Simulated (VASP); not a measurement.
GaSb: geometry relaxation (part 2 of 2)

The same run, continued: GaSb (F-43m, 2 atoms in the cell); Kohn-Sham DFT of a periodic cell, PBE, VASP PAW PBE potentials, recommended, no spin polarisation (VASP 6.6.1); cutoff 250 eV, 10×10×10 k-mesh, Gaussian smearing of 0.02 eV. The structure derives from an entry of the Crystallography Open Database.

Geometry of the input (Å; fractional positions):
```
0.0000  3.0565  3.0565
3.0565  0.0000  3.0565
3.0565  3.0565  0.0000
Ga 0.0000  0.0000  0.0000
Sb 0.2500  0.2500  0.2500
```

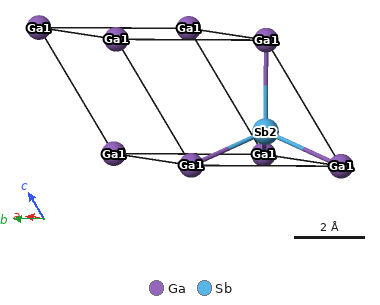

Figure 1. The geometry at step 1, counting from 0 (ball-and-stick view of the cell of the calculation, seen at an oblique angle; atoms are numbered from 1 in the order of the input).

Parts of OUTCAR, continued:
```
   IVDW    =     0    specifies the selected vdW correction
   LEPSILON=     F    determine dielectric tensor
   LRPA    =     F    only Hartree local field effects (RPA)
 conjugate gradient relaxation of ions
 non-spin polarized calculation
 Gauss-broadening in eV      SIGMA  =   0.02
  energy-cutoff  :      250.00
  volume of cell :       57.11
 maximum number of plane-waves:       532
 NGX is ok and might be reduce to    24
   NGX = 11   NGY = 11   NGZ = 11

--------------------------------------- Ionic step        1  -------------------------------------------

 number of electron      18.0000021 magnetization

 Free energy of the ion-electron system (eV)
  ---------------------------------------------------
  ext. energy  EPLUGINS =         0.00000000
  ---------------------------------------------------
  free energy    TOTEN  =        -7.32957391 eV

  energy without entropy =       -7.32956652  energy(sigma->0) =       -7.32957021

------------------------ aborting loop because EDIFF is reached ----------------------------------------

  FORCE on cell =-STRESS in cart. coord.  units (eV):
  Direction    XX          YY          ZZ          XY          YZ          ZX
  --------------------------------------------------------------------------------------
  -------------------------------------------------------------------------------------
  Total       -0.0277417     -0.0277417     -0.0277417      0.0000000     -0.0000000      0.0000000
  in kB       -0.7783061     -0.7783061     -0.7783061      0.0000000     -0.0000000      0.0000000
  external PRESSURE =      -0.7783061 kB  Pullay stress =       0.0000000 kB

 VOLUME and BASIS-vectors are now :
 -----------------------------------------------------------------------------
  energy-cutoff  :      250.00
  volume of cell :       57.11
      direct lattice vectors                 reciprocal lattice vectors
     0.000000000  3.056476370  3.056476370    -0.163587065  0.163587065  0.163587065
     3.056476370  0.000000000  3.056476370     0.163587065 -0.163587065  0.163587065
     3.056476370  3.056476370  0.000000000     0.163587065  0.163587065 -0.163587065

 POSITION                                       TOTAL-FORCE (eV/Angst)
 -----------------------------------------------------------------------------------
      0.00000      0.00000      0.00000         0.000000      0.000000      0.000000
      1.52824      1.52824      1.52824        -0.000000     -0.000000     -0.000000
 -----------------------------------------------------------------------------------
    total drift:                                0.000004      0.000004      0.000004

  FREE ENERGIE OF THE ION-ELECTRON SYSTEM (eV)
  ---------------------------------------------------
  free  energy   TOTEN  =        -7.3295739062 eV

  energy  without entropy=       -7.3295665216  energy(sigma->0) =       -7.32957021

--------------------------------------- Ionic step        2  -------------------------------------------

 number of electron      18.0000025 magnetization

------------------------ aborting loop because EDIFF is reached ----------------------------------------

  FORCE on cell =-STRESS in cart. coord.  units (eV):
  Direction    XX          YY          ZZ          XY          YZ          ZX
  --------------------------------------------------------------------------------------
  -------------------------------------------------------------------------------------
  Total        0.0277452      0.0277452      0.0277452      0.0000000      0.0000000      0.0000000
  in kB        0.7799689      0.7799689      0.7799689      0.0000000      0.0000000      0.0000000
  external PRESSURE =       0.7799689 kB  Pullay stress =       0.0000000 kB

 VOLUME and BASIS-vectors are now :
 -----------------------------------------------------------------------------
  energy-cutoff  :      250.00
  volume of cell :       56.99
      direct lattice vectors                 reciprocal lattice vectors
    -0.000000000  3.054431078  3.054431078    -0.163696606  0.163696606  0.163696606
     3.054431078  0.000000000  3.054431078     0.163696606 -0.163696606  0.163696606
     3.054431078  3.054431078  0.000000000     0.163696606  0.163696606 -0.163696606

 POSITION                                       TOTAL-FORCE (eV/Angst)
 -----------------------------------------------------------------------------------
      0.00000      0.00000      0.00000        -0.000000      0.000000      0.000000
      1.52722      1.52722      1.52722         0.000000     -0.000000     -0.000000
 -----------------------------------------------------------------------------------
    total drift:                                0.000004      0.000004      0.000004

  FREE ENERGIE OF THE ION-ELECTRON SYSTEM (eV)
  ---------------------------------------------------
  free  energy   TOTEN  =        -7.3295765707 eV

  energy  without entropy=       -7.3295739665  energy(sigma->0) =       -7.32957527

--------------------------------------- Ionic step        3  -------------------------------------------

 number of electron      18.0000023 magnetization

 Free energy of the ion-electron system (eV)
  ---------------------------------------------------
  ext. energy  EPLUGINS =         0.00000000
  ---------------------------------------------------
  free energy    TOTEN  =        -7.32958873 eV

  energy without entropy =       -7.32958437  energy(sigma->0) =       -7.32958655

 E-fermi :   4.9372     XC(G=0):  -9.1043

 val. band max:        4.9045856578   @ k =   0.0000   0.0000   0.0000
 cond. band min:       4.9635041298   @ k =   0.0000   0.0000   0.0000
 fundamental gap:      0.0589184720
 Fermi energy:         4.9372148767

 k-point     1 :       0.0000    0.0000    0.0000
  band No.  band energies     occupation
      1     -10.2045      2.00000
      2     -10.2045      2.00000
      3     -10.2045      2.00000
      4     -10.1528      2.00000
      5     -10.1528      2.00000
      6      -6.5954      2.00000
      7       4.9046      1.97900
      8       4.9046      1.97900
      9       4.9046      1.97896
     10       4.9635      0.06304
     11       7.6817      0.00000
     12       7.6817      0.00000
     13       7.6817      0.00000

 k-point     2 :       0.1000    0.0000    0.0000
  band No.  band energies     occupation
      1     -10.2066      2.00000
      2     -10.2031      2.00000
      3     -10.2031      2.00000
      4     -10.1525      2.00000
      5     -10.1525      2.00000
      6      -6.4923      2.00000
      7       3.3219      2.00000
      8       4.7318      2.00000
      9       4.7318      2.00000
     10       5.8935      0.00000
     11       7.9183      0.00000
     12       7.9183      0.00000
     13       8.0804      0.00000

 k-point     3 :       0.2000    0.0000    0.0000
  band No.  band energies     occupation
      1     -10.2102      2.00000
      2     -10.1985      2.00000
      3     -10.1985      2.00000
      4     -10.1508      2.00000
      5     -10.1508      2.00000
      6      -6.1920      2.00000
      7       1.6537      2.00000
      8       4.3767      2.00000
      9       4.3767      2.00000
     10       5.8556      0.00000
     11       8.3730      0.00000
     12       8.3730      0.00000
     13       9.3497      0.00000

 k-point     4 :       0.3000    0.0000    0.0000
  band No.  band energies     occupation
      1     -10.2180      2.00000
      2     -10.1928      2.00000
      3     -10.1928      2.00000
      4     -10.1480      2.00000
      5     -10.1480      2.00000
      6      -5.7318      2.00000
      7       0.1523      2.00000
      8       4.0432      2.00000
      9       4.0432      2.00000
     10       5.5841      0.00000
     11       8.6454      0.00000
     12       8.6454      0.00000
     13      10.9088      0.00000

 k-point     5 :       0.4000    0.0000    0.0000
  band No.  band energies     occupation
      1     -10.2250      2.00000
      2     -10.1906      2.00000
      3     -10.1906      2.00000
      4     -10.1493      2.00000
      5     -10.1492      2.00000
      6      -5.2233      2.00000
      7      -1.0003      2.00000
      8       3.8219      2.00000
      9       3.8219      2.00000
     10       5.3840      0.00000
     11       8.6738      0.00000
     12       8.6738      0.00000
     13      11.4694      0.00000

 [... the levels of 18 k-points are left out ...]

 k-point    24 :       0.4000    0.3000    0.0000
  band No.  band energies     occupation
      1     -10.2365      2.00000
      2     -10.1798      2.00000
      3     -10.1783      2.00000
      4     -10.1602      2.00000
      5     -10.1441      2.00000
      6      -4.9805      2.00000
      7      -0.6911      2.00000
      8       2.3993      2.00000
      9       2.7135      2.00000
     10       6.1411      0.00000
     11       7.2005      0.00000
     12      11.1089      0.00000
     13      11.6169      0.00000

 [... further k-points ...]

------------------------ aborting loop because EDIFF is reached ----------------------------------------

  FORCE on cell =-STRESS in cart. coord.  units (eV):
  Direction    XX          YY          ZZ          XY          YZ          ZX
  --------------------------------------------------------------------------------------
  -------------------------------------------------------------------------------------
  Total        0.0016062      0.0016062      0.0016062     -0.0000000      0.0000000      0.0000000
  in kB        0.0451106      0.0451106      0.0451106     -0.0000000      0.0000000      0.0000000
  external PRESSURE =       0.0451106 kB  Pullay stress =       0.0000000 kB

 VOLUME and BASIS-vectors are now :
 -----------------------------------------------------------------------------
  energy-cutoff  :      250.00
  volume of cell :       57.05
      direct lattice vectors                 reciprocal lattice vectors
    -0.000000000  3.055380678  3.055380678    -0.163645729  0.163645729  0.163645729
     3.055380678  0.000000000  3.055380678     0.163645729 -0.163645729  0.163645729
     3.055380678  3.055380678  0.000000000     0.163645729  0.163645729 -0.163645729

 POSITION                                       TOTAL-FORCE (eV/Angst)
 -----------------------------------------------------------------------------------
      0.00000      0.00000      0.00000        -0.000000     -0.000000     -0.000000
      1.52769      1.52769      1.52769         0.000000      0.000000      0.000000
 -----------------------------------------------------------------------------------
    total drift:                                0.000004      0.000004      0.000003

  FREE ENERGIE OF THE ION-ELECTRON SYSTEM (eV)
  ---------------------------------------------------
  free  energy   TOTEN  =        -7.3295887347 eV

  energy  without entropy=       -7.3295843688  energy(sigma->0) =       -7.32958655

 reached required accuracy - stopping structural energy minimisation
```

CONTCAR:
```
GaSb
   1.00000000000000
    -0.0000000000000000    3.0553806784486164    3.0553806784486164
     3.0553806784486164    0.0000000000000000    3.0553806784486164
     3.0553806784486164    3.0553806784486164    0.0000000000000000
  Ga              Sb
     1     1
Direct
     0.0000000000000000    0.0000000000000000    0.0000000000000000
     0.2500000000000000    0.2500000000000000    0.2500000000000000

  0.00000000E+00  0.00000000E+00  0.00000000E+00
  0.00000000E+00  0.00000000E+00  0.00000000E+00
```

Trajectory as extended XYZ (Å, eV, eV/Å), 3 frames, from step=0 to step=2:
```
2
Lattice="0.0000 3.0565 3.0565 3.0565 0.0000 3.0565 3.0565 3.0565 0.0000" Properties=species:S:1:pos:R:3:forces:R:3 step=0 energy=-7.32957
Ga    0.0000    0.0000    0.0000    0.0000   0.0000   0.0000
Sb    1.5282    1.5282    1.5282    0.0000   0.0000   0.0000
2
Lattice="-0.0000 3.0544 3.0544 3.0544 0.0000 3.0544 3.0544 3.0544 0.0000" Properties=species:S:1:pos:R:3:forces:R:3 step=1 energy=-7.32958
Ga    0.0000    0.0000    0.0000    0.0000   0.0000   0.0000
Sb    1.5272    1.5272    1.5272    0.0000   0.0000   0.0000
2
Lattice="-0.0000 3.0554 3.0554 3.0554 0.0000 3.0554 3.0554 3.0554 0.0000" Properties=species:S:1:pos:R:3:forces:R:3 step=2 energy=-7.32959
Ga    0.0000    0.0000    0.0000    0.0000   0.0000   0.0000
Sb    1.5277    1.5277    1.5277    0.0000   0.0000   0.0000
```

Cost: the PBE cell relaxation behind this (2 atoms in its input) took 23 s of wall time on one MPI rank of Intel Xeon Platinum 8259CL (Skylake/Cascade Lake). Launch command: `mpirun -np 1 vasp_std > vasp.out`. The host was shared with other jobs, which can slow a run.

Follow-up:

A setting needs another look in the VASP run above. ENCUT = 250 eV lies below the default cutoff (ENMAX) of the Ga_d potential. An incomplete basis shows most in the stress, where it acts as a false pressure (Pulay stress), and so also in a relaxed cell. The usual choice for stresses is about 1.3 times the largest ENMAX.

The run was repeated with this line in the INCAR, and nothing else changed:

```
ENCUT = 380
```

|  | first run | second run |
| --- | --- | --- |
| relaxed volume per atom (Å³) | 28.52 | 29.93 |
| relaxed length of the first cell vector (Å) | 4.321 | 4.391 |

With the change the relaxed volume per atom grows by 1.41 Å³ (4.9 %). As far as this setting goes, the second run's values are the better ones. The other settings and the input cell are as before, and weren't tested.

Both runs used VASP 6.6.1, the later one in a build with local bug fixes that don't change this comparison. The second took 56 s on one core of an Intel Xeon 6975P-C, on a shared host.
